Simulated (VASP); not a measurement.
## Workfunction calculation, with input and output: NbN (part 2 of 2)

NbN (slab, 8 atoms in the cell); Kohn-Sham DFT of a periodic cell, PBE, VASP PAW PBE potentials, recommended, no spin polarisation (VASP 6.6.1); cutoff 230 eV, 13×13×1 k-mesh, methfessel-paxton of 0.1 eV. 

Geometry of the input (Å; fractional positions):
```
2.9829  0.0000  0.0000
0.0000  2.9829  0.0000
0.0000  0.0000  20.3276
Nb 0.0000  0.0000  0.3352
Nb 0.5000  0.5000  0.4347
Nb 0.0000  0.0000  0.5653
Nb 0.5000  0.5000  0.6648
N  0.5000  0.5000  0.3179
N  0.0000  0.0000  0.4445
N  0.5000  0.5000  0.5555
N  0.0000  0.0000  0.6821
```

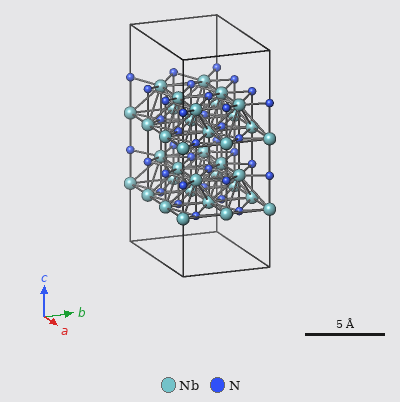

Fig. 1: The structure (ball-and-stick view of the 3 × 2 repeat of the cell, with the vacuum cut short, seen slightly off an axis).

**Parts of OUTCAR, continued**
```
 val. band max:        4.6260873868   @ k =   0.2308   0.1538   0.0000
 cond. band min:       4.6579245693   @ k =   0.4615   0.0769   0.0000
 fundamental gap:      0.0318371826
 Fermi energy:         4.6271167859

 k-point     1 :       0.0000    0.0000    0.0000
  band No.  band energies     occupation
      1     -51.5031      2.00000
      2     -51.4866      2.00000
      3     -51.3209      2.00000
      4     -51.3064      2.00000
      5     -27.9524      2.00000
      6     -27.8444      2.00000
      7     -27.4178      2.00000
      8     -27.4178      2.00000
      9     -27.3855      2.00000
     10     -27.3855      2.00000
     11     -27.3161      2.00000
     12     -27.1610      2.00000
     13     -27.1038      2.00000
     14     -27.1038      2.00000
     15     -27.0873      2.00000
     16     -27.0873      2.00000
     17     -13.0701      2.00000
     18     -12.6425      2.00000
     19     -12.0358      2.00000
     20     -12.0065      2.00000
     21      -2.5623      2.00000
     22      -0.7252      2.00000
     23      -0.3845      2.00000
     24      -0.2148      2.00000
     25      -0.1898      2.00000
     26       0.0986      2.00000
     27       0.7795      2.00000
     28       0.7795      2.00000
     29       1.2640      2.00000
     30       1.2640      2.00000
     31       1.7994      2.00000
     32       1.8578      2.00000
     33       1.8578      2.00000
     34       1.8885      2.00000
     35       1.8885      2.00000
     36       2.1459      2.00000
     37       3.7074      2.00000
     38       3.7074      2.00000
     39       4.0372      2.00000
     40       4.4678      2.04673
     41       4.4678      2.04673
     42       5.3746     -0.00000
     43       5.5860     -0.00000

 k-point     2 :       0.0769    0.0000    0.0000
  band No.  band energies     occupation
      1     -51.4954      2.00000
      2     -51.4802      2.00000
      3     -51.3190      2.00000
      4     -51.3050      2.00000
      5     -27.9440      2.00000
      6     -27.8506      2.00000
      7     -27.5006      2.00000
      8     -27.4790      2.00000
      9     -27.4073      2.00000
     10     -27.3763      2.00000
     11     -27.2519      2.00000
     12     -27.1832      2.00000
     13     -27.1350      2.00000
     14     -27.1141      2.00000
     15     -27.1025      2.00000
     16     -27.0829      2.00000
     17     -12.9602      2.00000
     18     -12.5524      2.00000
     19     -11.9465      2.00000
     20     -11.9163      2.00000
     21      -2.5682      2.00000
     22      -0.8993      2.00000
     23      -0.4622      2.00000
     24      -0.4092      2.00000
     25      -0.2714      2.00000
     26      -0.0916      2.00000
     27       0.4458      2.00000
     28       0.5511      2.00000
     29       0.9042      2.00000
     30       0.9518      2.00000
     31       1.5120      2.00000
     32       1.5249      2.00000
     33       1.6646      2.00000
     34       1.8780      2.00000
     35       2.4419      2.00000
     36       2.6935      2.00000
     37       3.6928      2.00000
     38       3.7131      2.00000
     39       4.0687      2.00000
     40       4.4496      2.03080
     41       4.4619      2.04131
     42       5.9247     -0.00000
     43       5.9431     -0.00000

 k-point     3 :       0.1538    0.0000    0.0000
  band No.  band energies     occupation
      1     -51.4751      2.00000
      2     -51.4609      2.00000
      3     -51.3136      2.00000
      4     -51.3010      2.00000
      5     -27.9227      2.00000
      6     -27.8777      2.00000
      7     -27.6855      2.00000
      8     -27.6191      2.00000
      9     -27.3743      2.00000
     10     -27.3462      2.00000
     11     -27.2779      2.00000
     12     -27.2700      2.00000
     13     -27.1977      2.00000
     14     -27.1129      2.00000
     15     -27.0959      2.00000
     16     -27.0796      2.00000
     17     -12.6775      2.00000
     18     -12.2853      2.00000
     19     -11.6883      2.00000
     20     -11.6620      2.00000
     21      -2.5610      2.00000
     22      -1.4854      2.00000
     23      -0.8041      2.00000
     24      -0.7668      2.00000
     25      -0.6028      2.00000
     26      -0.4326      2.00000
     27      -0.1838      2.00000
     28       0.1052      2.00000
     29       0.1407      2.00000
     30       0.2979      2.00000
     31       0.8178      2.00000
     32       0.8224      2.00000
     33       2.1118      2.00000
     34       2.3280      2.00000
     35       3.2366      2.00000
     36       3.4966      2.00000
     37       3.7990      2.00000
     38       3.8039      2.00000
     39       4.1456      2.00000
     40       4.5371      2.02283
     41       4.5522      1.95184
     42       6.1483     -0.00000
     43       6.6603      0.00000

 k-point     4 :       0.2308    0.0000    0.0000
  band No.  band energies     occupation
      1     -51.4450      2.00000
      2     -51.4327      2.00000
      3     -51.3077      2.00000
      4     -51.2974      2.00000
      5     -27.9694      2.00000
      6     -27.9183      2.00000
      7     -27.8946      2.00000
      8     -27.7849      2.00000
      9     -27.4167      2.00000
     10     -27.3689      2.00000
     11     -27.3308      2.00000
     12     -27.3048      2.00000
     13     -27.1804      2.00000
     14     -27.1278      2.00000
     15     -27.0896      2.00000
     16     -27.0770      2.00000
     17     -12.2664      2.00000
     18     -11.9147      2.00000
     19     -11.3211      2.00000
     20     -11.3013      2.00000
     21      -2.6125      2.00000
     22      -2.3141      2.00000
     23      -1.5866      2.00000
     24      -1.3429      2.00000
     25      -1.2293      2.00000
     26      -0.9417      2.00000
     27      -0.7433      2.00000
     28      -0.7079      2.00000
     29      -0.3489      2.00000
     30      -0.1314      2.00000
     31      -0.0065      2.00000
     32       0.0088      2.00000
     33       2.8787      2.00000
     34       3.0811      2.00000
     35       3.9146      2.00000
     36       4.0546      2.00000
     37       4.3358      2.00030
     38       4.3717      2.00181
     39       4.4230      2.01396
     40       4.7746     -0.05754
     41       4.8196     -0.02021
     42       6.4186     -0.00000
     43       7.1197      0.00000

 k-point     5 :       0.3077    0.0000    0.0000
  band No.  band energies     occupation
      1     -51.4093      2.00000
      2     -51.3997      2.00000
      3     -51.3044      2.00000
      4     -51.2969      2.00000
      5     -28.1184      2.00000
      6     -28.0935      2.00000
      7     -27.9811      2.00000
      8     -27.9506      2.00000
      9     -27.4856      2.00000
     10     -27.3912      2.00000
     11     -27.2773      2.00000
     12     -27.2564      2.00000
     13     -27.1854      2.00000
     14     -27.1643      2.00000
     15     -27.0871      2.00000
     16     -27.0788      2.00000
     17     -11.7992      2.00000
     18     -11.5077      2.00000
     19     -10.9058      2.00000
     20     -10.8953      2.00000
     21      -3.1059      2.00000
     22      -2.7827      2.00000
     23      -2.3838      2.00000
     24      -2.0331      2.00000
     25      -1.8189      2.00000
     26      -1.5946      2.00000
     27      -1.4712      2.00000
     28      -1.0778      2.00000
     29      -0.7025      2.00000
     30      -0.6945      2.00000
     31      -0.6542      2.00000
     32      -0.4454      2.00000
     33       3.7374      2.00000
     34       3.9997      2.00000
     35       4.4438      2.02640
     36       4.6100      1.28527
     37       4.7425     -0.06923
     38       5.0816     -0.00000
     39       5.1177     -0.00000
     40       5.4978     -0.00000
     41       5.7509     -0.00000
     42       6.7276      0.00000
     43       7.1442      0.00000

 [... the levels of 18 k-points are left out ...]

 k-point    24 :       0.3846    0.3077    0.0000
  band No.  band energies     occupation
      1     -51.3095      2.00000
      2     -51.3054      2.00000
      3     -51.2704      2.00000
      4     -51.2683      2.00000
      5     -28.0754      2.00000
      6     -28.0676      2.00000
      7     -27.9992      2.00000
      8     -27.9788      2.00000
      9     -27.7331      2.00000
     10     -27.6910      2.00000
     11     -27.5235      2.00000
     12     -27.4993      2.00000
     13     -27.4475      2.00000
     14     -27.3897      2.00000
     15     -27.2500      2.00000
     16     -27.2342      2.00000
     17     -12.0914      2.00000
     18     -12.0161      2.00000
     19     -11.2540      2.00000
     20     -11.2473      2.00000
     21      -2.7358      2.00000
     22      -1.8881      2.00000
     23      -1.4709      2.00000
     24      -1.4207      2.00000
     25      -1.2122      2.00000
     26      -1.1405      2.00000
     27      -0.9551      2.00000
     28      -0.4096      2.00000
     29      -0.1737      2.00000
     30      -0.1419      2.00000
     31       0.2364      2.00000
     32       0.3901      2.00000
     33       1.1261      2.00000
     34       2.1374      2.00000
     35       3.2103      2.00000
     36       3.6225      2.00000
     37       5.8138     -0.00000
     38       6.5915     -0.00000
     39       6.8467      0.00000
     40       6.9774      0.00000
     41       7.3639      0.00000
     42       7.4139      0.00000
     43       7.4561      0.00000

 [... further k-points ...]

------------------------ aborting loop because EDIFF is reached ----------------------------------------

  FORCE on cell =-STRESS in cart. coord.  units (eV):
  Direction    XX          YY          ZZ          XY          YZ          ZX
  --------------------------------------------------------------------------------------
  -------------------------------------------------------------------------------------
  Total      -27.7542068    -27.7542068    -38.8508908      0.0000000      0.0000000      0.0000000
  in kB     -245.8572429   -245.8572429   -344.1558593      0.0000000      0.0000000      0.0000000
  external PRESSURE =    -278.6234484 kB  Pullay stress =       0.0000000 kB

 VOLUME and BASIS-vectors are now :
 -----------------------------------------------------------------------------
  energy-cutoff  :      230.00
  volume of cell :      180.87
      direct lattice vectors                 reciprocal lattice vectors
     2.982873420  0.000000000  0.000000000     0.335247213  0.000000000  0.000000000
     0.000000000  2.982873420  0.000000000     0.000000000  0.335247213  0.000000000
     0.000000000  0.000000000 20.327630000     0.000000000  0.000000000  0.049194126

 POSITION                                       TOTAL-FORCE (eV/Angst)
 -----------------------------------------------------------------------------------
      0.00000      0.00000      6.81396        -0.000000     -0.000000     -0.006010
      1.49144      1.49144      8.83546        -0.000000      0.000000     -0.003450
      0.00000      0.00000     11.49217        -0.000000     -0.000000      0.003450
      1.49144      1.49144     13.51367         0.000000     -0.000000      0.006010
      1.49144      1.49144      6.46302         0.000000     -0.000000     -0.001617
      0.00000      0.00000      9.03550        -0.000000      0.000000     -0.000135
      1.49144      1.49144     11.29213         0.000000     -0.000000      0.000135
      0.00000      0.00000     13.86461        -0.000000     -0.000000      0.001617
 -----------------------------------------------------------------------------------
    total drift:                                0.000000      0.000000      0.000000

  FREE ENERGIE OF THE ION-ELECTRON SYSTEM (eV)
  ---------------------------------------------------
  free  energy   TOTEN  =       -80.9232077981 eV

  energy  without entropy=      -80.9243728086  energy(sigma->0) =      -80.92359613

 vacuum level on the upper side and lower side of the slab         8.075         8.075
```

**CONTCAR**
```
NbN
   1.00000000000000
     2.9828734200000002    0.0000000000000000    0.0000000000000000
     0.0000000000000000    2.9828734200000002    0.0000000000000000
     0.0000000000000000    0.0000000000000000   20.3276299999999992
  Nb              N
     4     4
Direct
     0.0000000000000000    0.0000000000000000    0.3352067074528691
     0.5000000000000000    0.5000000000000000    0.4346526748462765
     0.0000000000000000    0.0000000000000000    0.5653473251537235
     0.5000000000000000    0.5000000000000000    0.6647932925471309
     0.5000000000000000    0.5000000000000000    0.3179428320690647
     0.0000000000000000    0.0000000000000000    0.4444933009208825
     0.5000000000000000    0.5000000000000000    0.5555066990791175
     0.0000000000000000    0.0000000000000000    0.6820571679309353

  0.00000000E+00  0.00000000E+00  0.00000000E+00
  0.00000000E+00  0.00000000E+00  0.00000000E+00
  0.00000000E+00  0.00000000E+00  0.00000000E+00
  0.00000000E+00  0.00000000E+00  0.00000000E+00
  0.00000000E+00  0.00000000E+00  0.00000000E+00
  0.00000000E+00  0.00000000E+00  0.00000000E+00
  0.00000000E+00  0.00000000E+00  0.00000000E+00
  0.00000000E+00  0.00000000E+00  0.00000000E+00
```

**Key numbers**

```csv
quantity,value
outcome,converged
electrons treated,72
free energy,−80.9232 eV
Fermi energy of the self-consistent step,4.627 eV
gap on the k-point mesh,none (metallic)
largest force (length of the vector),0.006 eV/Å
wall time,51 s (CPU time 1.7 min)
peak memory,0.19 GiB
```

Hardware: 2 MPI ranks of Intel Xeon Platinum 8259CL (Skylake/Cascade Lake). The host was shared with other jobs.

A second look at the settings:

There is a fault in the input of the VASP run above. ENCUT = 230 eV lies below the default cutoff (ENMAX) of the N potential. An incomplete basis shows most in the stress, where it acts as a false pressure (Pulay stress), and so also in a relaxed cell. The usual choice for stresses is about 1.3 times the largest ENMAX.

The run was repeated with this line in the INCAR, all else as before:

```
ENCUT = 520
```

|  | first run | second run |
| --- | --- | --- |
| pressure (GPa) | -27.86 | 5.41 |
| largest force on an atom (eV/Å) | 0.006 | 0.254 |

With the change the pressure rises by 33.27 GPa and the largest force rises by 0.248 eV/Å. As far as this setting goes, the second run's values are the better ones. The other settings and the input cell are as before, and weren't tested.

Both runs used VASP 6.6.1, the later one in a build with local bug fixes that don't change this comparison. The second took 5.6 min on one core of an Intel Xeon 6975P-C, on a shared host.

Launch command:

```sh
cat potpaw_PBE.64/Nb_sv/POTCAR potpaw_PBE.64/N/POTCAR > POTCAR
mpirun -np 2 vasp_std > vasp.out
```
